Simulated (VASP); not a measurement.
# Run report: Ga₃Sb, geometry relaxation (part 3 of 6)

Continued. System: Ga₃Sb (P1, 8 atoms in the cell). Method: Kohn-Sham DFT of a periodic cell, PBE, VASP PAW PBE potentials, recommended, no spin polarisation (VASP 6.6.1); cutoff 520 eV, 5×3×5 k-mesh, Gaussian smearing of 0.15 eV. The structure was built on a prototype by a generator; it need not be a known phase.

Geometry of the input (Å; fractional positions):
```
4.2242  0.0514  0.0745
0.1027  8.6056  -0.0166
0.0839  -0.0093  4.7032
Ga 0.9935  0.2610  0.5186
Ga 0.0155  0.7731  0.4746
Ga 0.6035  0.0034  0.5292
Ga 0.4461  0.5278  0.5093
Ga 0.9848  0.0237  0.0527
Ga 0.9771  0.4958  0.0357
Sb 0.5498  0.2194  0.9938
Sb 0.4969  0.7271  0.9489
```

OSZICAR, continued:
```
RMM:   3    -0.252574193893E+02    0.19601E-03   -0.10137E-03  5573   0.200E-01    0.110E-02
RMM:   4    -0.252574321981E+02   -0.12809E-04   -0.19119E-04  4587   0.878E-02    0.493E-03
RMM:   5    -0.252574357199E+02   -0.35218E-05   -0.44764E-05  3113   0.463E-02
  43 F= -.25257436E+02 E0= -.25242788E+02  d E =-.414658E-03
       N       E                     dE             d eps       ncg     rms          rms(c)
DAV:   1    -0.252599495678E+02   -0.25174E-02   -0.20944E-01  4648   0.225E+00    0.330E-01
RMM:   2    -0.252586419792E+02    0.13076E-02   -0.69356E-03  4842   0.728E-01    0.191E-01
RMM:   3    -0.252579562664E+02    0.68571E-03   -0.36395E-03  5618   0.377E-01    0.209E-02
RMM:   4    -0.252580038300E+02   -0.47564E-04   -0.66728E-04  5088   0.162E-01    0.948E-03
RMM:   5    -0.252580175836E+02   -0.13754E-04   -0.16584E-04  4339   0.821E-02    0.758E-03
RMM:   6    -0.252580191910E+02   -0.16075E-05   -0.36567E-05  2626   0.426E-02
  44 F= -.25258019E+02 E0= -.25242913E+02  d E =-.998129E-03
       N       E                     dE             d eps       ncg     rms          rms(c)
DAV:   1    -0.252662083022E+02   -0.81907E-02   -0.83494E-01  4612   0.451E+00    0.659E-01
RMM:   2    -0.252609906320E+02    0.52177E-02   -0.27636E-02  4848   0.145E+00    0.382E-01
RMM:   3    -0.252582461486E+02    0.27445E-02   -0.14227E-02  5634   0.745E-01    0.420E-02
RMM:   4    -0.252584238905E+02   -0.17774E-03   -0.25077E-03  5282   0.316E-01    0.190E-02
RMM:   5    -0.252584768148E+02   -0.52924E-04   -0.63245E-04  5418   0.155E-01    0.153E-02
RMM:   6    -0.252584834964E+02   -0.66815E-05   -0.15291E-04  4393   0.811E-02    0.391E-03
RMM:   7    -0.252584866221E+02   -0.31257E-05   -0.36659E-05  2880   0.410E-02
  45 F= -.25258487E+02 E0= -.25242546E+02  d E =-.146556E-02
       N       E                     dE             d eps       ncg     rms          rms(c)
DAV:   1    -0.252600660940E+02   -0.15826E-02   -0.81671E-02  5168   0.167E+00    0.245E-01
RMM:   2    -0.252591122411E+02    0.95385E-03   -0.46829E-03  4884   0.618E-01    0.128E-01
RMM:   3    -0.252587843336E+02    0.32791E-03   -0.16930E-03  4438   0.322E-01    0.262E-02
RMM:   4    -0.252587988349E+02   -0.14501E-04   -0.64130E-04  5581   0.160E-01    0.783E-03
RMM:   5    -0.252588073797E+02   -0.85449E-05   -0.11361E-04  3961   0.746E-02    0.583E-03
RMM:   6    -0.252588098520E+02   -0.24722E-05   -0.46297E-05  3016   0.475E-02
  46 F= -.25258810E+02 E0= -.25242738E+02  d E =-.323230E-03
```

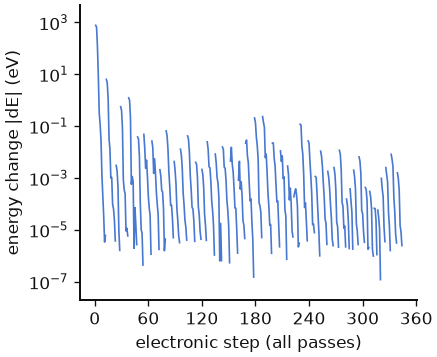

**Figure 1.** Convergence of the self-consistent field: energy change |dE| against the electronic step. Each stretch of the curve is the SCF of one geometry step of a relaxation. The 46 ionic steps take 4 to 12 electronic steps each.

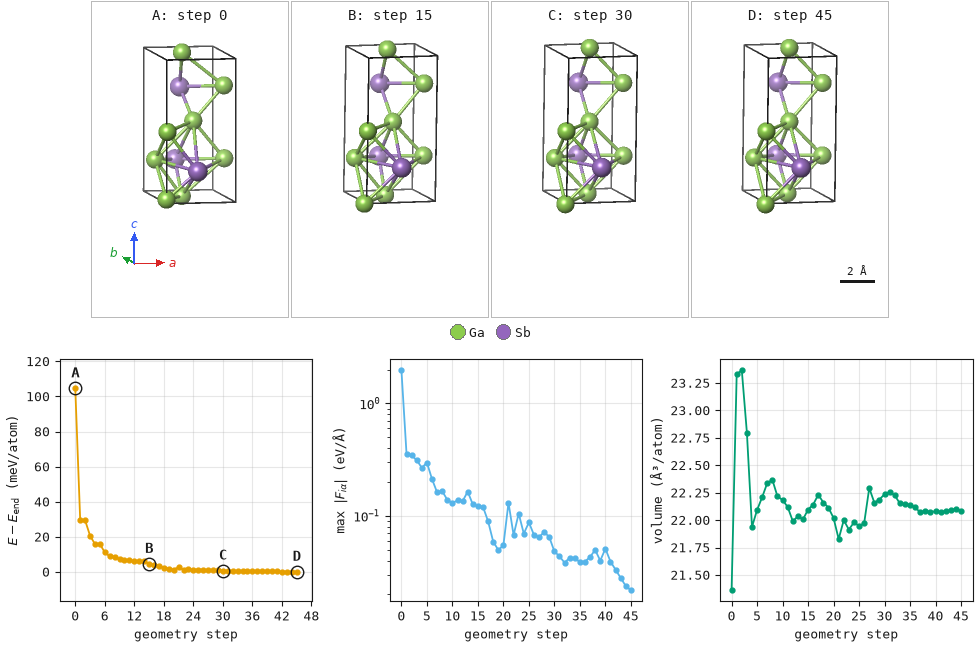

**Figure 2.** Frames of the relaxation (ball-and-stick view of the cell of the calculation, set on other vectors, seen slightly off an axis) above the curves, on which the letters mark them (steps are counted from 0).

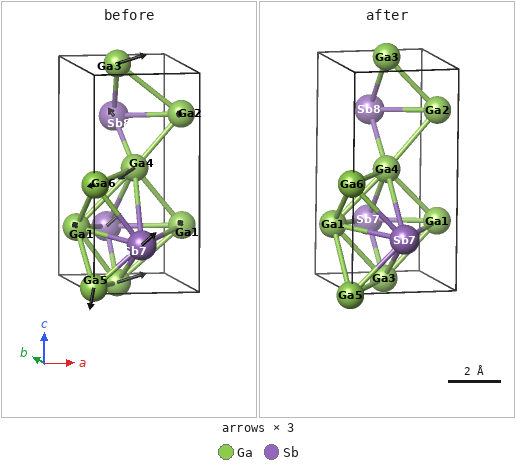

**Figure 3.** Before (left) and after (right) the relaxation, at one scale (ball-and-stick view of the cell of the calculation, set on other vectors, seen slightly off an axis). The black arrows give the displacements (without the part carried along by the change of the cell), magnified 3 times. Over 45 geometry steps the energy falls by 105 meV per atom. Largest force component: 2 eV/Å at the start, 0.022 eV/Å at the end. The atom that moves furthest relative to the cell is Ga3 (0.40 Å). By element the largest moves are Ga 0.40 Å, Sb 0.26 Å. Cell: a 4.225 → 4.162 Å (−1.5 %), b 4.704 → 4.881 Å (+3.8 %), c 8.606 → 8.704 Å (+1.1 %), α 90.2° → 89.9°, β 91.4° → 89.9°, γ 92.0° → 92.4°. Volume +3.4 %. Among the contacts that change: Ga5–Sb7 2.487 → 3.013 Å, Ga2–Ga3 2.612 → 3.023 Å, Ga3–Ga5 2.997 → 3.355 Å, Ga1–Ga5 2.992 → 3.335 Å. The space group stays P1 (No. 1). (Atoms are counted from 1 in the order of the input.)

Parts of OUTCAR:
```
EDIFF = 1E-5
   EDIFFG = -0.03
   ENCUT = 520
   GGA = PE
   IBRION = 2
   ISIF = 3
   ISMEAR = 0
   ISYM = 0
   LASPH = True
   LREAL = Auto
   NELM = 80
   NSW = 110
   PREC = Normal

 ion  position               nearest neighbor table
   1  0.994  0.261  0.519-   3 2.79   7 2.90   7 3.18   7 3.31
   2  0.016  0.773  0.475-   3 2.61   4 2.76   8 3.09   8 3.10   8 3.16
   3  0.604  0.003  0.529-   2 2.61   5 2.72   1 2.79   7 2.86   8 3.13   7 3.15
   4  0.446  0.528  0.509-   8 2.70   2 2.76   8 3.15
   5  0.985  0.024  0.053-   7 2.49   3 2.72   7 2.96   8 3.33
   6  0.977  0.496  0.036-   8 2.85   8 3.02   7 3.03   7 3.35
   7  0.550  0.219  0.994-   5 2.49   3 2.86   1 2.90   5 2.96   6 3.03   3 3.15   1 3.18   1 3.31
                             6 3.35
   8  0.497  0.727  0.949-   4 2.70   6 2.85   6 3.02   2 3.09   2 3.10   3 3.13   4 3.15   2 3.16
                             5 3.33

IMPORTANT INFORMATION: All symmetrisations will be switched off!
NOSYMM: (Re-)initialisation of all symmetry stuff for point group C_1.

----------------------------------------------------------------------------------------

                                     Primitive cell

  volume of cell :     170.8877

  direct lattice vectors                    reciprocal lattice vectors
     4.224152940  0.051352820  0.074486560     0.236842893 -0.002834799 -0.004229337
     0.102705650  8.605625120 -0.016578060    -0.001417399  0.116220472  0.000255921
     0.083873390 -0.009333620  4.703166100    -0.003756004  0.000454559  0.212690611

  length of vectors
     4.225121705  8.606253946  4.703923174     0.236897614  0.116229397  0.212724259

  position of ions in fractional coordinates (direct lattice)
     0.993532410  0.261044960  0.518590390
     0.015539950  0.773134920  0.474591930
     0.603548190  0.003407210  0.529194940
     0.446068940  0.527750870  0.509328540
     0.984786810  0.023660510  0.052670580
     0.977109040  0.495829420  0.035728670
     0.549808250  0.219406790  0.993789960
     0.496928110  0.727131390  0.948883960

  ion indices of the primitive-cell ions
   primitive index   ion index
                 1           1
                 2           2
                 3           3
                 4           4
                 5           5
                 6           6
                 7           7
                 8           8

----------------------------------------------------------------------------------------

 KPOINTS: k-points

Automatic generation of k-mesh.
 Grid dimensions read from file:
 generate k-points for:    5    3    5

 Generating k-lattice:

  Cartesian coordinates                     Fractional coordinates (reciprocal lattice)
     0.047368579 -0.000566960 -0.000845867     0.200000000 -0.000000000 -0.000000000
    -0.000472466  0.038740157  0.000085307    -0.000000000  0.333333333  0.000000000
    -0.000751201  0.000090912  0.042538122     0.000000000  0.000000000  0.200000000

  Length of vectors
     0.047379523  0.038743132  0.042544852

  Shift w.r.t. Gamma in fractional coordinates (k-lattice)
     0.000000000  0.000000000  0.000000000

 Subroutine IBZKPT returns following result:
 ===========================================

 Found     38 irreducible k-points:

 Following reciprocal coordinates:
            Coordinates               Weight
  0.000000  0.000000  0.000000      1.000000
  0.200000 -0.000000 -0.000000      2.000000
  0.400000  0.000000 -0.000000      2.000000
  0.000000  0.333333  0.000000      2.000000
  0.200000  0.333333 -0.000000      2.000000
  0.400000  0.333333 -0.000000      2.000000
 -0.400000  0.333333  0.000000      2.000000
 -0.200000  0.333333  0.000000      2.000000
  0.000000 -0.000000  0.200000      2.000000
  0.200000  0.000000  0.200000      2.000000
  0.400000 -0.000000  0.200000      2.000000
 -0.400000  0.000000  0.200000      2.000000
 -0.200000 -0.000000  0.200000      2.000000
  0.000000  0.333333  0.200000      2.000000
  0.200000  0.333333  0.200000      2.000000
  0.400000  0.333333  0.200000      2.000000
 -0.400000  0.333333  0.200000      2.000000
 -0.200000  0.333333  0.200000      2.000000
 -0.000000 -0.333333  0.200000      2.000000
  0.200000 -0.333333  0.200000      2.000000
  0.400000 -0.333333  0.200000      2.000000
 -0.400000 -0.333333  0.200000      2.000000
 -0.200000 -0.333333  0.200000      2.000000
 -0.000000  0.000000  0.400000      2.000000
 [... further k-points ...]
   k-points           NKPTS =     38   k-points in BZ     NKDIM =     38   number of bands    NBANDS=     52
   number of dos      NEDOS =    301   number of ions     NIONS =      8
   total plane-waves  NPLWV =  32256
   dimension x,y,z NGX =    24 NGY =   48 NGZ =   28
   dimension x,y,z NGXF=    48 NGYF=   96 NGZF=   56
   ions per type =               6   2
   NGX,Y,Z   is equivalent  to a cutoff of   9.44,  9.27,  9.90 a.u.
   NGXF,Y,Z  is equivalent  to a cutoff of  18.89, 18.54, 19.79 a.u.
 SYSTEM =  unknown system
   PREC   = normal    normal or accurate (medium, high low for compatibility)
   ISTART =      0    job   : 0-new  1-cont  2-samecut
   ICHARG =      2    charge: 1-file 2-atom 10-const
   ISPIN  =      1    spin polarized calculation?
   LNONCOLLINEAR =      F non collinear calculations
   LSORBIT =      F    spin-orbit coupling
   LASPH  =      T    aspherical Exc in radial PAW
   ENCUT  =  520.0 eV  38.22 Ry    6.18 a.u.   7.86 16.00  8.75*2*pi/ulx,y,z
   NELM   =     80;   NELMIN=  2; NELMDL= -5     # of ELM steps
   EDIFF  = 0.1E-04   stopping-criterion for ELM
   LREAL  =      T    real-space projection
   EDIFFG = -.3E-01   stopping-criterion for IOM
   NSW    =    110    number of steps for IOM
   IBRION =      2    ionic relax: 0-MD 1-quasi-New 2-CG
   NFREE  =      1    steps in history (QN), initial steepest desc. (CG)
   ISIF   =      3    stress and relaxation
   ISYM   =      0    0-nonsym 1-usesym 2-fastsym
   POTIM  = 0.5000    time-step for ionic-motion
   TEBEG  =    0.0;   TEEND  =   0.0 temperature during run
   PSTRESS=    0.0 pullay stress
   NELECT =      88.0000    total number of electrons
   NUPDOWN=      -1.0000    fix difference up-down
   EMIN   =  10.00;   EMAX   =-10.00  energy-range for DOS
   EFERMI =   0.00;   METHOD = LEGACY
   ISMEAR =     0;   SIGMA  =   0.15  broadening in eV -4-tet -1-fermi 0-gaus
   EFERMI_NEDOS =   21; number of points for ismear=-14 and -15
   IALGO  =     68    algorithm
   IMIX   =      4    mixing-type and parameters
     AMIX     =   0.40;   BMIX     =  1.00
     AMIX_MAG =   1.60;   BMIX_MAG =  1.00
  volume/ion in A,a.u.               =      21.36       144.15
  Fermi-wavevector in a.u.,A,eV,Ry     =   1.312196  2.479691 23.427316  1.721859
  Thomas-Fermi vector in A             =   2.442605
   LORBIT       =      0    0 simple, 1 ext, 2 COOP (PROOUT), +10 PAW based schemes
   GGA     = PE    functional components
   LHFCALC =     F    Hartree Fock is set to
   AEXX    =    0.0000 exact exchange contribution
   IVDW    =     0    specifies the selected vdW correction
   LEPSILON=     F    determine dielectric tensor
   LRPA    =     F    only Hartree local field effects (RPA)
 conjugate gradient relaxation of ions
 non-spin polarized calculation
 RMM-DIIS sequential band-by-band and
 Gauss-broadening in eV      SIGMA  =   0.15
  energy-cutoff  :      520.00
  volume of cell :      170.89
 maximum number of plane-waves:      4624
   NGX = 15   NGY = 31   NGZ = 17

--------------------------------------- Ionic step        1  -------------------------------------------

 number of electron      87.9999999 magnetization

 Free energy of the ion-electron system (eV)
  ---------------------------------------------------
  ext. energy  EPLUGINS =         0.00000000
  ---------------------------------------------------
  free energy    TOTEN  =       -24.42246652 eV

  energy without entropy =      -24.39667183  energy(sigma->0) =      -24.40956918

------------------------ aborting loop because EDIFF is reached ----------------------------------------

  FORCE on cell =-STRESS in cart. coord.  units (eV):
  Direction    XX          YY          ZZ          XY          YZ          ZX
  --------------------------------------------------------------------------------------
  -------------------------------------------------------------------------------------
  Total        4.4973716      5.3150716      5.0861062     -3.4876365      0.5487022     -0.1265281
  in kB       42.1656343     49.8320763     47.6853845    -32.6987440      5.1444218     -1.1862789
  external PRESSURE =      46.5610317 kB  Pullay stress =       0.0000000 kB

 VOLUME and BASIS-vectors are now :
 -----------------------------------------------------------------------------
  energy-cutoff  :      520.00
  volume of cell :      170.89
      direct lattice vectors                 reciprocal lattice vectors
     4.224152940  0.051352820  0.074486560     0.236842893 -0.002834799 -0.004229337
     0.102705650  8.605625120 -0.016578060    -0.001417399  0.116220472  0.000255921
     0.083873390 -0.009333620  4.703166100    -0.003756004  0.000454559  0.212690611

 POSITION                                       TOTAL-FORCE (eV/Angst)
 -----------------------------------------------------------------------------------
      4.26714      2.29264      2.50869         0.484276      0.593216     -0.161260
      0.18485      6.64968      2.22043         0.142358     -0.014642     -0.144839
      2.59422      0.05538      2.53379        -0.713156     -0.090400      0.046614
      1.98119      4.55978      2.41993         0.012953     -0.806484     -0.510807
      4.16674      0.25369      0.32068         1.777897     -1.699153      0.178437
      4.18138      4.31677      0.23260         0.156647     -0.211481      0.142793
      2.42836      1.90709      4.71128        -1.977619      1.524882     -0.065133
      2.25337      6.27408      4.48772         0.116645      0.704062      0.514196
 -----------------------------------------------------------------------------------
    total drift:                                0.021351      0.009071      0.014714

  FREE ENERGIE OF THE ION-ELECTRON SYSTEM (eV)
  ---------------------------------------------------
  free  energy   TOTEN  =       -24.4224665232 eV

  energy  without entropy=      -24.3966718301  energy(sigma->0) =      -24.40956918

--------------------------------------- Ionic step        2  -------------------------------------------

 number of electron      87.9999893 magnetization

------------------------ aborting loop because EDIFF is reached ----------------------------------------

  FORCE on cell =-STRESS in cart. coord.  units (eV):
  Direction    XX          YY          ZZ          XY          YZ          ZX
  --------------------------------------------------------------------------------------
  -------------------------------------------------------------------------------------
  Total       -2.0595463     -1.3131955     -1.4197388     -0.2038898      0.0802156     -0.2081151
  in kB      -17.6813096    -11.2738503    -12.1885301     -1.7504040      0.6886553     -1.7866788
  external PRESSURE =     -13.7145634 kB  Pullay stress =       0.0000000 kB

 VOLUME and BASIS-vectors are now :
 -----------------------------------------------------------------------------
  energy-cutoff  :      520.00
  volume of cell :      186.62
      direct lattice vectors                 reciprocal lattice vectors
     4.337577818 -0.035595481  0.073717994     0.230626490  0.001965677 -0.003939057
    -0.075486366  8.879234645  0.011309875     0.000926192  0.112630337 -0.000112596
     0.082755839  0.004165331  4.847321596    -0.003509525 -0.000292685  0.206359663

 POSITION                                       TOTAL-FORCE (eV/Angst)
```

(Continued in part 4 of 6.)

The PBE cell relaxation behind this (8 atoms in its input) needed 19 min of wall time on 4 MPI ranks of Intel Xeon Platinum 8259CL (Skylake/Cascade Lake). Command: `mpirun -np 4 vasp_std > vasp.out`. The host was shared with other jobs.

Refining the calculation:

There is a warning in the output of the VASP run above:

```
You have a (more or less) 'small supercell' and for smaller cells
it is recommended to use the reciprocal-space projection scheme!
The real-space optimization is not efficient for small cells and it
is also less accurate ...
Therefore, set LREAL=.FALSE. in the INCAR file.
```

LREAL = Auto evaluates the projectors on a real-space grid. That approximation is meant to save time in large cells, and LREAL = .FALSE. avoids its error.

So the calculation was run again with this line in the INCAR, and nothing else changed:

```
LREAL = .FALSE.
```

The warning no longer appears.

|  | first run | second run |
| --- | --- | --- |
| energy per atom, σ → 0 (eV) | -3.1553 | -3.1551 |
| relaxed length of the first cell vector (Å) | 4.162 | 4.183 |
| relaxed length of the second cell vector (Å) | 8.704 | 8.707 |
| relaxed length of the third cell vector (Å) | 4.881 | 4.842 |

The relaxed cell differs a little between the runs, which may also reflect where each relaxation stopped.

Both runs used VASP 6.6.1, the later one in a build with local bug fixes that don't change this comparison. The second took 37 min on one core of an Intel Xeon 6975P-C, on a shared host.
